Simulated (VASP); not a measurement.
## SiC: band-structure run

- system: SiC (F-43m, 2 atoms in the cell)
- method: Kohn-Sham DFT of a periodic cell, LDA, VASP PAW LDA potentials, recommended, no spin polarisation (VASP 6.6.1)

The structure derives from an entry of the Crystallography Open Database.

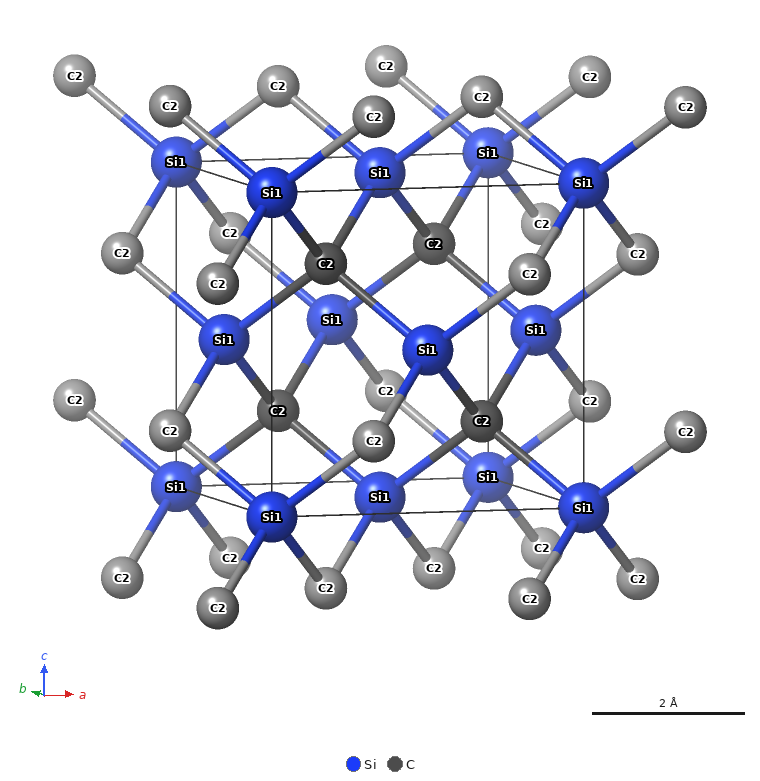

The structure as given in the input (ball-and-stick view of the cell 4 times as large as that of the calculation, set on its symmetry axes, seen at an oblique angle; neighbours outside the cell are drawn fainter; atoms are numbered from 1 in the order of the input). An atom can appear more than once, as a periodic image.

### INCAR
```
ALGO = Normal
EDIFF = 1E-7
ENCUT = 350
ISIF = 2
ISMEAR = 0
LASPH = True
LCHARG = False
LREAL = False
LWAVE = False
NBANDS = 11
NELM = 80
PREC = Accurate
SIGMA = 0.02
```

### KPOINTS
```
k-points
0
Gamma
  6 6 6
```

### KPOINTS_OPT
```
path GXWKGLUWLK,UX
15
line-mode
reciprocal
 0.0000000000  0.0000000000  0.0000000000  G
 0.5000000000  0.0000000000  0.5000000000  X

 0.5000000000  0.0000000000  0.5000000000  X
 0.5000000000  0.2500000000  0.7500000000  W

 0.5000000000  0.2500000000  0.7500000000  W
 0.3750000000  0.3750000000  0.7500000000  K

 0.3750000000  0.3750000000  0.7500000000  K
 0.0000000000  0.0000000000  0.0000000000  G

 0.0000000000  0.0000000000  0.0000000000  G
 0.5000000000  0.5000000000  0.5000000000  L

 0.5000000000  0.5000000000  0.5000000000  L
 0.6250000000  0.2500000000  0.6250000000  U

 0.6250000000  0.2500000000  0.6250000000  U
 0.5000000000  0.2500000000  0.7500000000  W

 0.5000000000  0.2500000000  0.7500000000  W
 0.5000000000  0.5000000000  0.5000000000  L

 0.5000000000  0.5000000000  0.5000000000  L
 0.3750000000  0.3750000000  0.7500000000  K

 0.6250000000  0.2500000000  0.6250000000  U
 0.5000000000  0.0000000000  0.5000000000  X
```

### POSCAR
```
SiC                                     
1.0
    0.0000000000      2.1553537109      2.1553537109
    2.1553537109     -0.0000000000      2.1553537109
    2.1553537109      2.1553537109      0.0000000000
  Si              C             
     1     1
Direct
     0.0000000000000000    0.0000000000000000    0.0000000000000000
     0.2500000000000000    0.2500000000000000    0.2500000000000000
```

Run on 1 thread of Intel Xeon (Sapphire Rapids), 360 GiB of memory available, shared host.

Launch command:
```bash
cat potpaw_LDA.64/Si/POTCAR potpaw_LDA.64/C/POTCAR > POTCAR
mpirun -np 1 vasp_std > vasp.out
```

### OSZICAR
```
N       E                     dE             d eps       ncg     rms          rms(c)
DAV:   1    -0.558575543961E+01   -0.55858E+01   -0.30954E+03   392   0.437E+02
DAV:   2    -0.184630396060E+02   -0.12877E+02   -0.12560E+02   461   0.874E+01
DAV:   3    -0.187304776666E+02   -0.26744E+00   -0.26713E+00   415   0.103E+01
DAV:   4    -0.187311998860E+02   -0.72222E-03   -0.72220E-03   403   0.681E-01
DAV:   5    -0.187312030608E+02   -0.31749E-05   -0.31748E-05   438   0.408E-02    0.935E+00
DAV:   6    -0.167463209393E+02    0.19849E+01   -0.68670E+00   394   0.117E+01    0.419E+00
DAV:   7    -0.166611273351E+02    0.85194E-01   -0.43953E-01   415   0.369E+00    0.185E+00
DAV:   8    -0.166406056379E+02    0.20522E-01   -0.27534E-02   409   0.984E-01    0.176E-01
DAV:   9    -0.166402003397E+02    0.40530E-03   -0.19763E-03   429   0.237E-01    0.990E-02
DAV:  10    -0.166402120135E+02   -0.11674E-04   -0.10947E-04   397   0.646E-02    0.325E-02
[... 62 further cycles ...]
DAV:   4     0.257094046451E+03   -0.88269E-02      412
DAV:   5     0.257094007838E+03   -0.38613E-04      450
DAV:   6     0.257094007649E+03   -0.18915E-06      429
DAV:   7     0.257094007648E+03   -0.10918E-08      453
       N       E                     dE             ncg
DAV:   1     0.332198552830E+04   -0.18869E+04      140
DAV:   2     0.324139303769E+04   -0.80592E+02      180
DAV:   3     0.323980050021E+04   -0.15925E+01      181
DAV:   4     0.323979735450E+04   -0.31457E-02      162
DAV:   5     0.323979734270E+04   -0.11799E-04      194
DAV:   6     0.323979734268E+04   -0.24406E-07      178
```

### Parts of OUTCAR
```
EDIFF = 1E-7
   ENCUT = 350
   ISIF = 2
   ISMEAR = 0
   LASPH = True
   LREAL = False
   NELM = 80
   PREC = Accurate

 ion  position               nearest neighbor table
   1  0.000  0.000  0.000-   2 1.87   2 1.87   2 1.87   2 1.87
   2  0.250  0.250  0.250-   1 1.87   1 1.87   1 1.87   1 1.87

  LATTYP: Found a face centered cubic cell.
 ALAT       =     4.3107074218

  Lattice vectors:

 A1 = (   0.0000000000,   2.1553537109,   2.1553537109)
 A2 = (   2.1553537109,   0.0000000000,   2.1553537109)
 A3 = (   2.1553537109,   2.1553537109,   0.0000000000)

Analysis of symmetry for initial positions (statically):
=====================================================================
 Subroutine PRICEL returns:
 Original cell was already a primitive cell.

 Routine SETGRP: Setting up the symmetry group for a
 face centered cubic supercell.

 Subroutine GETGRP returns: Found 24 space group operations
 (whereof 24 operations were pure point group operations)
 out of a pool of 48 trial point group operations.

The static configuration has the point symmetry T_d .

Analysis of symmetry for dynamics (positions and initial velocities):
=====================================================================
 Subroutine PRICEL returns:
 Original cell was already a primitive cell.

 Routine SETGRP: Setting up the symmetry group for a
 face centered cubic supercell.

 Subroutine GETGRP returns: Found 24 space group operations
 (whereof 24 operations were pure point group operations)
 out of a pool of 48 trial point group operations.

The dynamic configuration has the point symmetry T_d .

 Subroutine INISYM returns: Found 24 space group operations
 (whereof 24 operations are pure point group operations),
 and found     1 'primitive' translations

----------------------------------------------------------------------------------------

                                     Primitive cell

  volume of cell :      20.0256

  direct lattice vectors                    reciprocal lattice vectors
     0.000000000  2.155353711  2.155353711    -0.231980485  0.231980485  0.231980485
     2.155353711  0.000000000  2.155353711     0.231980485 -0.231980485  0.231980485
     2.155353711  2.155353711  0.000000000     0.231980485  0.231980485 -0.231980485

  length of vectors
     3.048130450  3.048130450  3.048130450     0.401801987  0.401801987  0.401801987

  position of ions in fractional coordinates (direct lattice)
     0.000000000  0.000000000  0.000000000
     0.250000000  0.250000000  0.250000000

  ion indices of the primitive-cell ions
   primitive index   ion index
                 1           1
                 2           2

----------------------------------------------------------------------------------------

 KPOINTS: k-points

Automatic generation of k-mesh.
 Grid dimensions read from file:
 generate k-points for:    6    6    6

 Generating k-lattice:

  Cartesian coordinates                     Fractional coordinates (reciprocal lattice)
    -0.038663414  0.038663414  0.038663414     0.166666667  0.000000000  0.000000000
     0.038663414 -0.038663414  0.038663414     0.000000000  0.166666667  0.000000000
     0.038663414  0.038663414 -0.038663414     0.000000000  0.000000000  0.166666667

  Length of vectors
     0.066966998  0.066966998  0.066966998

  Shift w.r.t. Gamma in fractional coordinates (k-lattice)
     0.000000000  0.000000000  0.000000000

 Subroutine IBZKPT returns following result:
 ===========================================

 Found     16 irreducible k-points:

 Following reciprocal coordinates:
            Coordinates               Weight
  0.000000  0.000000  0.000000      1.000000
  0.166667  0.000000  0.000000      8.000000
  0.333333  0.000000  0.000000      8.000000
  0.500000  0.000000  0.000000      4.000000
  0.166667  0.166667  0.000000      6.000000
  0.333333  0.166667  0.000000     24.000000
  0.500000  0.166667  0.000000     24.000000
 -0.333333  0.166667  0.000000     24.000000
 -0.166667  0.166667  0.000000     12.000000
  0.333333  0.333333  0.000000      6.000000
  0.500000  0.333333  0.000000     24.000000
 -0.333333  0.333333  0.000000     12.000000
  0.500000  0.500000  0.000000      3.000000
  0.500000  0.333333  0.166667     24.000000
 -0.333333  0.333333  0.166667     24.000000
 -0.333333  0.500000  0.166667     12.000000
   k-points           NKPTS =     16   k-points in BZ     NKDIM =     16   number of bands    NBANDS=     11
   number of dos      NEDOS =    301   number of ions     NIONS =      2
   total plane-waves  NPLWV =   8000
   dimension x,y,z NGX =    20 NGY =   20 NGZ =   20
   dimension x,y,z NGXF=    40 NGYF=   40 NGZF=   40
   ions per type =               1   1
   NGX,Y,Z   is equivalent  to a cutoff of  10.91, 10.91, 10.91 a.u.
   NGXF,Y,Z  is equivalent  to a cutoff of  21.82, 21.82, 21.82 a.u.
 SYSTEM =  unknown system
   PREC   = accura    normal or accurate (medium, high low for compatibility)
   ISTART =      0    job   : 0-new  1-cont  2-samecut
   ICHARG =      2    charge: 1-file 2-atom 10-const
   ISPIN  =      1    spin polarized calculation?
   LNONCOLLINEAR =      F non collinear calculations
   LSORBIT =      F    spin-orbit coupling
   LASPH  =      T    aspherical Exc in radial PAW
   ENCUT  =  350.0 eV  25.72 Ry    5.07 a.u.   4.65  4.65  4.65*2*pi/ulx,y,z
   NELM   =     80;   NELMIN=  2; NELMDL= -5     # of ELM steps
   EDIFF  = 0.1E-06   stopping-criterion for ELM
   LREAL  =      F    real-space projection
   EDIFFG = 0.1E-05   stopping-criterion for IOM
   NSW    =      0    number of steps for IOM
   IBRION =     -1    ionic relax: 0-MD 1-quasi-New 2-CG
   NFREE  =      0    steps in history (QN), initial steepest desc. (CG)
   ISIF   =      2    stress and relaxation
   ISYM   =      2    0-nonsym 1-usesym 2-fastsym
   POTIM  = 0.5000    time-step for ionic-motion
   TEBEG  =    0.0;   TEEND  =   0.0 temperature during run
   PSTRESS=    0.0 pullay stress
   NELECT =       8.0000    total number of electrons
   NUPDOWN=      -1.0000    fix difference up-down
   EMIN   =  10.00;   EMAX   =-10.00  energy-range for DOS
   EFERMI =   0.00;   METHOD = LEGACY
   ISMEAR =     0;   SIGMA  =   0.02  broadening in eV -4-tet -1-fermi 0-gaus
   EFERMI_NEDOS =   21; number of points for ismear=-14 and -15
   IALGO  =     38    algorithm
   IMIX   =      4    mixing-type and parameters
     AMIX     =   0.40;   BMIX     =  1.00
     AMIX_MAG =   1.60;   BMIX_MAG =  1.00
  volume/ion in A,a.u.               =      10.01        67.57
  Fermi-wavevector in a.u.,A,eV,Ry     =   1.205710  2.278462 19.779295  1.453737
  Thomas-Fermi vector in A             =   2.341399
   LORBIT       =      0    0 simple, 1 ext, 2 COOP (PROOUT), +10 PAW based schemes
   GGA     = CA    functional components
   LHFCALC =     F    Hartree Fock is set to
   AEXX    =    0.0000 exact exchange contribution
   IVDW    =     0    specifies the selected vdW correction
   LEPSILON=     F    determine dielectric tensor
   LRPA    =     F    only Hartree local field effects (RPA)
 non-spin polarized calculation
 Gauss-broadening in eV      SIGMA  =   0.02
  energy-cutoff  :      350.00
  volume of cell :       20.03
 maximum number of plane-waves:       310
 NGX is ok and might be reduce to    20
   NGX =  9   NGY =  9   NGZ =  9

 number of electron       8.0000002 magnetization

 Free energy of the ion-electron system (eV)
  ---------------------------------------------------
  ext. energy  EPLUGINS =         0.00000000
  ---------------------------------------------------
  free energy    TOTEN  =       -16.64021206 eV

  energy without entropy =      -16.64021206  energy(sigma->0) =      -16.64021206

 E-fermi :   8.5444     XC(G=0): -11.6955     alpha+bet :-17.1751

 val. band max:        8.4473691167   @ k =   0.0000   0.0000   0.0000
 cond. band min:       9.7149523379   @ k =   0.5000   0.5000   0.0000
 fundamental gap:      1.2675832212
 Fermi energy:         8.5444260017

 k-point     1 :       0.0000    0.0000    0.0000
  band No.  band energies     occupation
      1      -7.1395      2.00000
      2       8.4474      2.00000
      3       8.4474      2.00000
      4       8.4474      2.00000
      5      15.1032      0.00000
      6      15.8630      0.00000
      7      15.8630      0.00000
      8      15.8630      0.00000
      9      23.1150      0.00000
     10      23.1150      0.00000
     11      25.1262      0.00000

 k-point     2 :       0.1667    0.0000    0.0000
  band No.  band energies     occupation
      1      -6.5843      2.00000
      2       6.0659      2.00000
      3       8.1157      2.00000
      4       8.1157      2.00000
      5      15.0342      0.00000
      6      16.3885      0.00000
      7      16.3885      0.00000
      8      17.0462      0.00000
      9      21.5118      0.00000
     10      21.5118      0.00000
     11      24.1856      0.00000

 k-point     3 :       0.3333    0.0000    0.0000
  band No.  band energies     occupation
      1      -5.0031      2.00000
      2       2.1795      2.00000
      3       7.5942      2.00000
      4       7.5942      2.00000
      5      14.3691      0.00000
      6      16.1525      0.00000
      7      16.1525      0.00000
      8      18.5100      0.00000
      9      22.8749      0.00000
     10      22.8749      0.00000
     11      23.8650      0.00000

 k-point     4 :       0.5000    0.0000    0.0000
  band No.  band energies     occupation
      1      -3.3998      2.00000
      2      -0.2979      2.00000
      3       7.3846      2.00000
      4       7.3846      2.00000
      5      14.1260      0.00000
      6      15.7086      0.00000
      7      15.7086      0.00000
      8      18.5808      0.00000
      9      24.8294      0.00000
     10      25.8726      0.00000
     11      25.8726      0.00000

 k-point     5 :       0.1667    0.1667    0.0000
  band No.  band energies     occupation
      1      -6.3990      2.00000
      2       6.7005      2.00000
      3       7.3105      2.00000
      4       7.3105      2.00000
      5      14.0552      0.00000
      6      16.0397      0.00000
      7      17.6383      0.00000
      8      17.6383      0.00000
      9      19.4072      0.00000
     10      23.9351      0.00000
     11      27.3404      0.00000

 [... the levels of 10 k-points are left out ...]

 k-point    16 :      -0.3333    0.5000    0.1667
  band No.  band energies     occupation
      1      -1.6968      2.00000
      2       1.0701      2.00000
      3       3.7923      2.00000
      4       3.9241      2.00000
      5      12.4170      0.00000
      6      15.6065      0.00000
      7      19.4702      0.00000
      8      20.8714      0.00000
      9      22.8645      0.00000
     10      26.3864      0.00000
     11      30.0541      0.00000

------------------------ aborting loop because EDIFF is reached ----------------------------------------

  FORCE on cell =-STRESS in cart. coord.  units (eV):
  Direction    XX          YY          ZZ          XY          YZ          ZX
  --------------------------------------------------------------------------------------
  -------------------------------------------------------------------------------------
  Total       -0.0001553     -0.0001553     -0.0001553      0.0000000      0.0000000      0.0000000
  in kB       -0.0124282     -0.0124282     -0.0124282      0.0000000      0.0000000      0.0000000
  external PRESSURE =      -0.0124282 kB  Pullay stress =       0.0000000 kB

 VOLUME and BASIS-vectors are now :
 -----------------------------------------------------------------------------
  energy-cutoff  :      350.00
  volume of cell :       20.03
      direct lattice vectors                 reciprocal lattice vectors
     0.000000000  2.155353711  2.155353711    -0.231980485  0.231980485  0.231980485
     2.155353711  0.000000000  2.155353711     0.231980485 -0.231980485  0.231980485
     2.155353711  2.155353711  0.000000000     0.231980485  0.231980485 -0.231980485

 POSITION                                       TOTAL-FORCE (eV/Angst)
 -----------------------------------------------------------------------------------
      0.00000      0.00000      0.00000        -0.000000     -0.000000     -0.000000
      1.07768      1.07768      1.07768         0.000000      0.000000      0.000000
 -----------------------------------------------------------------------------------
    total drift:                               -0.000000     -0.000000     -0.000000

  FREE ENERGIE OF THE ION-ELECTRON SYSTEM (eV)
  ---------------------------------------------------
  free  energy   TOTEN  =       -16.6402120621 eV

  energy  without entropy=      -16.6402120621  energy(sigma->0) =      -16.64021206
```

### CONTCAR
```
SiC
   1.00000000000000
     0.0000000000000000    2.1553537109000001    2.1553537109000001
     2.1553537109000001    0.0000000000000000    2.1553537109000001
     2.1553537109000001    2.1553537109000001    0.0000000000000000
  Si              C
     1     1
Direct
     0.0000000000000000    0.0000000000000000    0.0000000000000000
     0.2500000000000000    0.2500000000000000    0.2500000000000000

  0.00000000E+00  0.00000000E+00  0.00000000E+00
  0.00000000E+00  0.00000000E+00  0.00000000E+00
```

### Summary

```csv
quantity,value
outcome,converged
space group (tolerance 0.01 Å),F-43m (216)
electrons treated,8
free energy,−16.6402 eV
gap on the k-point mesh,1.27 eV
gap on the band path,1.27 eV
pressure,0.00 GPa
largest force (length of the vector),under 0.001 eV/Å
wall time,8.6 s
peak memory,0.11 GiB
```

A second look at the settings:

There is a fault in the input of the VASP run above. ENCUT = 350 eV lies below the default cutoff (ENMAX) of the C potential. An incomplete basis shows most in the stress, where it acts as a false pressure (Pulay stress), and so also in a relaxed cell. The usual choice for stresses is about 1.3 times the largest ENMAX.

So the calculation was run again with this line in the INCAR, all else as before:

```
ENCUT = 520
```

|  | first run | second run |
| --- | --- | --- |
| pressure (GPa) | 0.00 | 3.45 |
| gap on the k mesh (eV) | 1.27 | 1.27 |

With the change the pressure rises by 3.45 GPa. As far as this setting goes, the second run's values are the better ones. The other settings and the input cell are as before, and weren't tested.

Both runs used VASP 6.6.1, the later one in a build with local bug fixes that don't change this comparison. The second took 6.6 s on one core of an Intel Xeon 6975P-C, on a shared host.
